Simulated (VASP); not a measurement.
Geometry relaxation of Al3InN4 (part 4 of 4)

Continued. System: Al3InN4 (P1, 8 atoms in the cell). Method: Kohn-Sham DFT of a periodic cell, PBE, VASP PAW PBE potentials, recommended, no spin polarisation (VASP 6.6.1); cutoff 520 eV, 5×5×5 k-mesh, Gaussian smearing of 0.05 eV. The structure was built on a prototype by a generator; it need not be a known phase.

Geometry of the input (Å; fractional positions):
```
-2.3985  2.2532  4.6192
2.3122  -2.3229  4.6108
2.3691  2.2936  -4.6544
Al 0.4589  0.5703  0.9946
Al 0.2554  0.7064  0.4205
Al 0.6676  0.1783  0.3939
In 0.0709  0.0066  0.0892
N  0.0752  0.1007  0.4971
N  0.5963  0.6188  0.4746
N  0.3317  0.8897  0.9733
N  0.8507  0.4148  0.9661
```

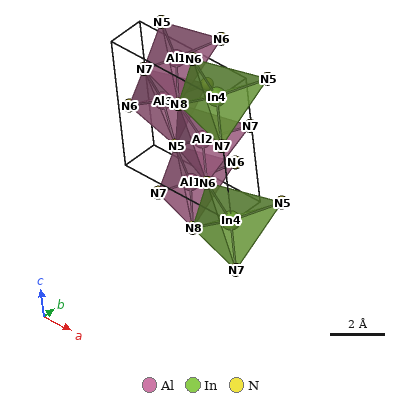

The geometry at step 8, counting from 0 (polyhedral view of the reduced cell, seen slightly off an axis; polyhedra are completed across the faces of the cell; atoms are numbered from 1 in the order of the input).

**Parts of OUTCAR, continued**
```
 k-point     4 :      -0.0000    0.2000   -0.0000
  band No.  band energies     occupation
      1      -8.5286      2.00000
      2      -7.5765      2.00000
      3      -7.5097      2.00000
      4      -7.4138      2.00000
      5      -6.5951      2.00000
      6      -6.5782      2.00000
      7      -5.5474      2.00000
      8      -5.5098      2.00000
      9      -5.4029      2.00000
     10       1.4907      2.00000
     11       1.6338      2.00000
     12       1.7638      2.00000
     13       2.4842      2.00000
     14       3.1681      2.00000
     15       3.6243      2.00000
     16       3.7577      2.00000
     17       4.2762      2.00000
     18       4.4363      2.00000
     19       4.9811      2.00000
     20       5.7551      2.00000
     21       5.8954      2.00000
     22       9.4609      0.00000
     23      10.2849      0.00000
     24      11.8601      0.00000
     25      12.0144      0.00000
     26      13.6194      0.00000

 k-point     5 :       0.2000    0.2000   -0.0000
  band No.  band energies     occupation
      1      -8.3301      2.00000
      2      -7.6084      2.00000
      3      -7.5756      2.00000
      4      -7.3060      2.00000
      5      -6.5863      2.00000
      6      -6.5735      2.00000
      7      -5.7381      2.00000
      8      -5.5631      2.00000
      9      -5.5245      2.00000
     10       1.2349      2.00000
     11       1.3941      2.00000
     12       1.5949      2.00000
     13       3.1390      2.00000
     14       3.2773      2.00000
     15       3.6398      2.00000
     16       3.7027      2.00000
     17       4.3011      2.00000
     18       4.7348      2.00000
     19       4.8122      2.00000
     20       5.7949      2.00000
     21       5.9082      2.00000
     22      10.1528      0.00000
     23      10.9033      0.00000
     24      11.4387      0.00000
     25      11.6001      0.00000
     26      13.8672      0.00000

 [... the levels of 18 k-points are left out ...]

 k-point    24 :      -0.0000    0.4000    0.2000
  band No.  band energies     occupation
      1      -8.0296      2.00000
      2      -7.7850      2.00000
      3      -7.6106      2.00000
      4      -7.0604      2.00000
      5      -6.5692      2.00000
      6      -6.5544      2.00000
      7      -6.0897      2.00000
      8      -5.6934      2.00000
      9      -5.5166      2.00000
     10       1.0055      2.00000
     11       1.2594      2.00000
     12       1.7417      2.00000
     13       2.2370      2.00000
     14       3.2982      2.00000
     15       3.8556      2.00000
     16       4.3363      2.00000
     17       4.5459      2.00000
     18       4.7965      2.00000
     19       5.0794      2.00000
     20       5.5504      2.00000
     21       5.7059      2.00000
     22      10.9326      0.00000
     23      11.6263      0.00000
     24      12.0017      0.00000
     25      12.4808      0.00000
     26      13.7779      0.00000

 [... further k-points ...]

------------------------ aborting loop because EDIFF is reached ----------------------------------------

  FORCE on cell =-STRESS in cart. coord.  units (eV):
  Direction    XX          YY          ZZ          XY          YZ          ZX
  --------------------------------------------------------------------------------------
  -------------------------------------------------------------------------------------
  Total        0.0623808      0.0376079      0.0585040      0.0056387      0.0274320     -0.0013646
  in kB        1.0594419      0.6387130      0.9936000      0.0957643      0.4658908     -0.0231755
  external PRESSURE =       0.8972516 kB  Pullay stress =       0.0000000 kB

 VOLUME and BASIS-vectors are now :
 -----------------------------------------------------------------------------
  energy-cutoff  :      520.00
  volume of cell :       94.34
      direct lattice vectors                 reciprocal lattice vectors
    -2.283149387  2.280563690  4.523234308    -0.000013291  0.218867693  0.110723414
     2.285754780 -2.286653850  4.520317920     0.219019167  0.000077791  0.110512973
     2.280996156  2.287874536 -4.522182692     0.218915558  0.218996348  0.000084410

 POSITION                                       TOTAL-FORCE (eV/Angst)
 -----------------------------------------------------------------------------------
      2.27974      2.17907     -0.01072        -0.006938      0.009916      0.004003
      2.27960     -0.10659      2.25061         0.007308     -0.002318     -0.014080
     -0.00480      2.17638      2.25169         0.008160      0.006539     -0.006667
      2.28202      2.17806      4.51210         0.010610     -0.018742      0.008567
      1.24790      1.14875     -1.23367        -0.003708     -0.007997     -0.006862
      1.02911      0.92500      3.28890        -0.005565      0.002051      0.002496
      3.31050      1.14657      1.21166         0.002318     -0.008170      0.014235
      1.24749      3.20841      1.21390        -0.012186      0.018721     -0.001692
 -----------------------------------------------------------------------------------
    total drift:                                0.015951      0.003009     -0.003722

  FREE ENERGIE OF THE ION-ELECTRON SYSTEM (eV)
  ---------------------------------------------------
  free  energy   TOTEN  =       -54.9630661926 eV

  energy  without entropy=      -54.9630661926  energy(sigma->0) =      -54.96306619

 reached required accuracy - stopping structural energy minimisation
```

**CONTCAR**
```
Al3InN4
   1.00000000000000
    -2.2831493870631294    2.2805636895202537    4.5232343078787851
     2.2857547800246776   -2.2866538498731348    4.5203179198133228
     2.2809961559435843    2.2878745364345892   -4.5221826919947645
  Al              In              N
     3     1     4
Direct
     0.4757119758727917    0.4982919704007420    0.9762787518544221
     0.2258369375053175    0.7479893125230583    0.4758877451802779
     0.7256534520798451    0.2479589630841540    0.4757589351903428
     0.9762713933979003    0.9986224143454692    0.9769380799828229
     0.1148108158429424    0.1370659624261268    0.5246517841654791
     0.5665961408384987    0.5889338979751064    0.4281373630914485
     0.3850620641412845    0.8590562150409330    0.9759171624355208
     0.8366077303214281    0.4076267742044118    0.9758279180996803

  0.00000000E+00  0.00000000E+00  0.00000000E+00
  0.00000000E+00  0.00000000E+00  0.00000000E+00
  0.00000000E+00  0.00000000E+00  0.00000000E+00
  0.00000000E+00  0.00000000E+00  0.00000000E+00
  0.00000000E+00  0.00000000E+00  0.00000000E+00
  0.00000000E+00  0.00000000E+00  0.00000000E+00
  0.00000000E+00  0.00000000E+00  0.00000000E+00
  0.00000000E+00  0.00000000E+00  0.00000000E+00
```

**Trajectory as extended XYZ (Å, eV, eV/Å), 16 frames, from step=0 to step=15**
```
8
Lattice="-2.3985 2.2532 4.6192 2.3122 -2.3229 4.6108 2.3691 2.2936 -4.6544" Properties=species:S:1:pos:R:3:forces:R:3 step=0 energy=-48.76864
Al    2.5744    1.9905    0.1194   -3.9676   3.9397  -2.6809
Al    2.0172   -0.1012    2.4797    3.7940  -3.0646  -3.2268
Al   -0.2558    1.9936    2.0722    5.1427   5.2370   5.9434
In    0.0566    0.3491   -0.0570    4.9867  -7.1986  -4.6728
N     1.2301    1.0756   -1.5022    1.3147   1.2950   0.8426
N     1.1251    0.9946    3.3987   -2.8532   1.1575   2.3223
N     3.5676    0.9130    1.1039   -8.1017  -0.1520   3.4331
N     1.2076    3.1690    1.3451   -0.3157  -1.2140  -1.9611
8
Lattice="-2.6909 2.5364 5.0949 2.3154 -2.2040 4.7405 2.6022 2.1113 -4.9332" Properties=species:S:1:pos:R:3:forces:R:3 step=1 energy=-51.07550
Al    2.4744    2.1982    0.0108    0.2198  -0.4795   1.0364
Al    2.2417   -0.1819    2.3975    0.6743   1.1968  -1.8029
Al   -0.1103    2.3997    2.6120   -0.7226  -1.3550  -1.3372
In   -2.3701    2.5221    4.7848   -2.4828  -2.8105   3.6464
N     1.3888    1.0831   -1.5479    1.5363   1.6840   0.5909
N     0.9146    1.2144    3.7564    0.0735  -1.1161  -0.5027
N     3.2848    0.9401    1.2940    0.9380   2.3549  -0.9537
N     1.1730    3.2195    1.4313   -0.2366   0.5254  -0.6771
8
Lattice="-2.5390 2.3892 4.8477 2.3138 -2.2658 4.6731 2.4811 2.2060 -4.7883" Properties=species:S:1:pos:R:3:forces:R:3 step=2 energy=-52.34459
Al    2.5243    2.0904    0.0686   -1.2180   1.7013  -0.8686
Al    2.1289   -0.1430    2.4348    1.3330   0.8249  -1.4735
Al   -0.1857    2.1924    2.3370    0.8061  -0.3135   0.2108
In    0.1892    0.1695   -0.1876   -2.2419  -3.4371   3.3365
N     1.3067    1.0798   -1.5233    1.5872   1.8097   0.5471
N     1.0212    1.1021    3.5739   -0.3353  -1.5997  -0.4460
N     3.4256    0.9289    1.2006    0.3524   1.1497   0.0519
N     1.1917    3.1920    1.3845   -0.2835  -0.1354  -1.3583
8
Lattice="-2.3981 2.2132 4.6739 2.2211 -2.2359 4.5918 2.4069 2.2467 -4.6836" Properties=species:S:1:pos:R:3:forces:R:3 step=3 energy=-54.20785
Al    2.3829    2.1693   -0.0154   -0.7683  -0.6934  -0.0718
Al    2.1515   -0.1340    2.2912    0.7281   0.5222  -0.2532
Al   -0.0602    2.1244    2.3027   -0.2860  -1.0097  -0.4463
In   -2.2669    2.1742    4.5921   -0.5267   0.3415   0.6601
N     1.3495    1.1769   -1.4640   -0.5801   0.1928   2.5357
N     0.9765    0.9744    3.4694    0.2163  -0.8068  -1.1962
N     3.2708    0.9780    1.2003    0.8027   1.4852  -0.6897
N     1.1858    3.0803    1.2319    0.4139  -0.0319  -0.5387
8
Lattice="-2.3859 2.1980 4.6588 2.2131 -2.2333 4.5848 2.4004 2.2503 -4.6745" Properties=species:S:1:pos:R:3:forces:R:3 step=4 energy=-54.22093
Al    2.3707    2.1761   -0.0226   -0.6888  -0.9538  -0.0102
Al    2.1534   -0.1332    2.2787    0.6400   0.4797  -0.1255
Al   -0.0494    2.1185    2.2997   -0.3690  -1.0714  -0.5109
In   -2.2597    2.1409    4.5862   -0.5004   0.7110   0.4741
N     1.3532    1.1853   -1.4589   -0.7272   0.0854   2.5858
N     0.9726    0.9634    3.4603    0.2847  -0.7342  -1.2902
N     3.2574    0.9823    1.2003    0.8773   1.5296  -0.7739
N     1.1853    3.0706    1.2187    0.4833  -0.0463  -0.3491
8
Lattice="-2.2877 2.1840 4.5339 2.2633 -2.2778 4.5619 2.2972 2.2907 -4.5773" Properties=species:S:1:pos:R:3:forces:R:3 step=5 energy=-54.75138
Al    2.2962    2.1638   -0.0101    0.3013  -0.4897  -0.3549
Al    2.2089   -0.1278    2.2571    0.4713  -0.1311   0.1129
Al   -0.0168    2.0752    2.2382   -0.2458   0.1769   0.1488
In   -2.1942    2.1207    4.5026   -0.5539   0.0902  -0.0662
N     1.2978    1.2190   -1.3052   -0.6014  -0.8100   0.3179
N     1.0202    0.9037    3.3600    0.1362  -0.0301  -0.5827
N     3.2667    1.0535    1.1989    0.3650   0.5851  -0.1224
N     1.2061    3.0751    1.1709    0.1274   0.6087   0.5466
8
Lattice="-2.2767 2.1825 4.5200 2.2689 -2.2828 4.5594 2.2857 2.2952 -4.5664" Properties=species:S:1:pos:R:3:forces:R:3 step=6 energy=-54.75670
Al    2.2879    2.1625   -0.0087    0.4698  -0.4247  -0.3747
Al    2.2150   -0.1272    2.2547    0.4558  -0.2076   0.1385
Al   -0.0132    2.0703    2.2313   -0.2119   0.3137   0.2224
In   -2.1868    2.1184    4.4932   -0.5455  -0.0009  -0.1420
N     1.2917    1.2228   -1.2880   -0.6281  -0.9220   0.0346
N     1.0255    0.8971    3.3489    0.1039   0.0550  -0.4986
N     3.2677    1.0614    1.1988    0.2877   0.4853  -0.0492
N     1.2084    3.0756    1.1656    0.0682   0.7013   0.6690
8
Lattice="-2.2932 2.2492 4.5547 2.2971 -2.3002 4.5750 2.2880 2.2984 -4.5763" Properties=species:S:1:pos:R:3:forces:R:3 step=7 energy=-54.89692
Al    2.3081    2.1647   -0.0132   -0.1694   0.2762   0.0290
Al    2.2631   -0.1284    2.2711    0.1382   0.0297  -0.0295
Al   -0.0270    2.1209    2.2631    0.1304   0.4172   0.0737
In    0.0542    4.4809   -0.0471   -0.4788  -0.4006   0.1874
N     1.2628    1.1929   -1.2604   -0.0472  -0.4533  -0.1840
N     1.0396    0.9199    3.3395    0.0082  -0.0264  -0.1145
N     3.3067    1.1126    1.2076    0.1052  -0.0573   0.1221
N     1.2153    3.1576    1.2153    0.3135   0.2145  -0.0841
8
Lattice="-2.2942 2.2532 4.5567 2.2987 -2.3012 4.5759 2.2882 2.2986 -4.5769" Properties=species:S:1:pos:R:3:forces:R:3 step=8 energy=-54.89739
Al    2.3093    2.1648   -0.0135   -0.1966   0.3093   0.0447
Al    2.2660   -0.1284    2.2721    0.1164   0.0453  -0.0341
Al   -0.0278    2.1239    2.2650    0.1502   0.4203   0.0629
In    0.0516    4.4848   -0.0455   -0.4717  -0.4265   0.2047
N     1.2611    1.1912   -1.2588   -0.0152  -0.4261  -0.1974
N     1.0404    0.9213    3.3390    0.0018  -0.0307  -0.0942
N     3.3090    1.1156    1.2082    0.0953  -0.0849   0.1303
N     1.2157    3.1624    1.2183    0.3199   0.1933  -0.1169
8
Lattice="-2.2833 2.2636 4.5366 2.2844 -2.2867 4.5415 2.2837 2.2905 -4.5442" Properties=species:S:1:pos:R:3:forces:R:3 step=9 energy=-54.94738
Al    2.2974    2.1762   -0.0119   -0.2200   0.0826  -0.0331
Al    2.2696   -0.1184    2.2563    0.0289   0.1173  -0.0317
Al   -0.0217    2.1520    2.2624    0.1982   0.1364  -0.0968
In    0.0271    4.4674   -0.0233   -0.2226  -0.2132   0.1008
N     1.2480    1.1597   -1.2497    0.1195  -0.0048   0.0804
N     1.0380    0.9290    3.3069   -0.0867  -0.1026   0.0142
N     3.3064    1.1314    1.2063    0.0181  -0.0158   0.1083
N     1.2312    3.1870    1.2210    0.1646   0.0001  -0.1421
8
Lattice="-2.2795 2.2673 4.5296 2.2793 -2.2817 4.5294 2.2821 2.2877 -4.5327" Properties=species:S:1:pos:R:3:forces:R:3 step=10 energy=-54.95123
Al    2.2932    2.1802   -0.0114   -0.2270   0.0018  -0.0598
Al    2.2709   -0.1149    2.2507   -0.0050   0.1422  -0.0195
Al   -0.0195    2.1618    2.2615    0.2257   0.0245  -0.1569
In    0.0185    4.4612   -0.0155   -0.1300  -0.1253   0.0551
N     1.2433    1.1486   -1.2466    0.1562   0.1469   0.1829
N     1.0371    0.9317    3.2957   -0.1189  -0.1309   0.0512
N     3.3055    1.1369    1.2057   -0.0094   0.0097   0.0995
N     1.2366    3.1956    1.2220    0.1085  -0.0689  -0.1526
8
Lattice="-2.2855 2.2792 4.5273 2.2844 -2.2890 4.5244 2.2823 2.2892 -4.5281" Properties=species:S:1:pos:R:3:forces:R:3 step=11 energy=-54.96160
Al    2.2806    2.1855   -0.0143    0.0040  -0.1158   0.0390
Al    2.2766   -0.1099    2.2474    0.0257   0.0149   0.0718
Al   -0.0106    2.1757    2.2544    0.0520  -0.0269  -0.0068
In    2.2835    2.1744    4.5162   -0.0043   0.0477  -0.0265
N     1.2486    1.1495   -1.2365   -0.0220   0.0161   0.0108
N     1.0314    0.9276    3.2923   -0.0522  -0.0418  -0.0271
N     3.3097    1.1390    1.2106   -0.0248   0.0958  -0.0279
N     1.2432    3.2051    1.2155    0.0216   0.0099  -0.0333
8
Lattice="-2.2856 2.2795 4.5272 2.2845 -2.2892 4.5242 2.2823 2.2893 -4.5280" Properties=species:S:1:pos:R:3:forces:R:3 step=12 energy=-54.96162
Al    2.2803    2.1857   -0.0144    0.0097  -0.1175   0.0414
Al    2.2768   -0.1097    2.2473    0.0252   0.0110   0.0751
Al   -0.0103    2.1761    2.2542    0.0454  -0.0307  -0.0034
In    2.2831    2.1743    4.5163    0.0081   0.0567  -0.0327
N     1.2487    1.1496   -1.2362   -0.0280   0.0123   0.0075
N     1.0313    0.9275    3.2922   -0.0519  -0.0398  -0.0277
N     3.3098    1.1390    1.2107   -0.0266   0.0966  -0.0304
N     1.2434    3.2054    1.2153    0.0181   0.0115  -0.0297
8
Lattice="-2.2849 2.2832 4.5266 2.2847 -2.2856 4.5204 2.2831 2.2872 -4.5237" Properties=species:S:1:pos:R:3:forces:R:3 step=13 energy=-54.96286
Al    2.2804    2.1817   -0.0108    0.0041  -0.0055  -0.0013
Al    2.2791   -0.1057    2.2499   -0.0001   0.0004   0.0023
Al   -0.0056    2.1779    2.2539   -0.0091   0.0112  -0.0064
In    2.2834    2.1808    4.5151   -0.0280  -0.0151  -0.0109
N     1.2486    1.1500   -1.2331    0.0034  -0.0239  -0.0279
N     1.0289    0.9280    3.2900    0.0008  -0.0112   0.0097
N     3.3100    1.1465    1.2107    0.0244   0.0082   0.0210
N     1.2470    3.2086    1.2150    0.0046   0.0359   0.0135
8
Lattice="-2.2849 2.2830 4.5266 2.2847 -2.2858 4.5206 2.2831 2.2873 -4.5239" Properties=species:S:1:pos:R:3:forces:R:3 step=14 energy=-54.96286
Al    2.2804    2.1819   -0.0110    0.0051  -0.0133   0.0009
Al    2.2790   -0.1059    2.2498    0.0016  -0.0002   0.0062
Al   -0.0059    2.1778    2.2539   -0.0056   0.0081  -0.0058
In    2.2834    2.1805    4.5152   -0.0380  -0.0009  -0.0196
N     1.2486    1.1499   -1.2333    0.0046  -0.0249  -0.0244
N     1.0291    0.9280    3.2901   -0.0003  -0.0151   0.0095
N     3.3100    1.1461    1.2107    0.0243   0.0114   0.0210
N     1.2468    3.2084    1.2151    0.0082   0.0348   0.0122
8
Lattice="-2.2831 2.2806 4.5232 2.2858 -2.2867 4.5203 2.2810 2.2879 -4.5222" Properties=species:S:1:pos:R:3:forces:R:3 step=15 energy=-54.96307
Al    2.2797    2.1791   -0.0107   -0.0069   0.0099   0.0040
Al    2.2796   -0.1066    2.2506    0.0073  -0.0023  -0.0141
Al   -0.0048    2.1764    2.2517    0.0082   0.0065  -0.0067
In    2.2820    2.1781    4.5121    0.0106  -0.0187   0.0086
N     1.2479    1.1487   -1.2337   -0.0037  -0.0080  -0.0069
N     1.0291    0.9250    3.2889   -0.0056   0.0021   0.0025
N     3.3105    1.1466    1.2117    0.0023  -0.0082   0.0142
N     1.2475    3.2084    1.2139   -0.0122   0.0187  -0.0017
```

**Summary**

- outcome: converged
- space group (tolerance 0.01 Å): P1 (1) → I-42m (121)
- electrons treated: 42
- free energy: −54.9631 eV
- gap on the k-point mesh: 2.38 eV
- pressure: 0.09 GPa
- final volume: 94.34 Å³
- largest force (length of the vector) at the end: 0.023 eV/Å
- final cell: a = 5.556 Å, b = 5.558 Å, c = 5.558 Å, α = 131.48°, β = 131.46°, γ = 71.08°
- hardware: 2 threads of Intel Xeon @ 2.90GHz (Ice Lake), 360 GiB of memory available, shared host
- wall time: 18 min (CPU time 36 min)
- peak memory: 0.25 GiB

Refining the calculation:

The output of the VASP run above holds a warning:

```
You have a (more or less) 'small supercell' and for smaller cells
it is recommended to use the reciprocal-space projection scheme!
The real-space optimization is not efficient for small cells and it
is also less accurate ...
Therefore, set LREAL=.FALSE. in the INCAR file.
```

LREAL = Auto evaluates the projectors on a real-space grid. That approximation is meant to save time in large cells, and LREAL = .FALSE. avoids its error.

So the calculation was run again with this line in the INCAR, all else as before:

```
LREAL = .FALSE.
```

The warning no longer appears.

|  | first run | second run |
| --- | --- | --- |
| energy per atom, σ → 0 (eV) | -6.8704 | -6.8705 |
| relaxed volume per atom (Å³) | 11.79 | 11.80 |
| relaxed length of the first cell vector (Å) | 5.556 | 5.557 |
| relaxed length of the second cell vector (Å) | 5.558 | 5.558 |
| relaxed length of the third cell vector (Å) | 5.558 | 5.558 |
| gap on the k mesh (eV) | 2.38 | 2.38 |

Here the values hardly move, which could only be known by checking.

Both runs used VASP 6.6.1, the later one in a build with local bug fixes. The second took 32 min on one core of an Intel Xeon Platinum 8375C, on a shared host.

Command line:

```sh
cat potpaw_PBE.64/Al/POTCAR potpaw_PBE.64/In_d/POTCAR potpaw_PBE.64/N/POTCAR > POTCAR
mpirun -np 2 vasp_std > vasp.out
```
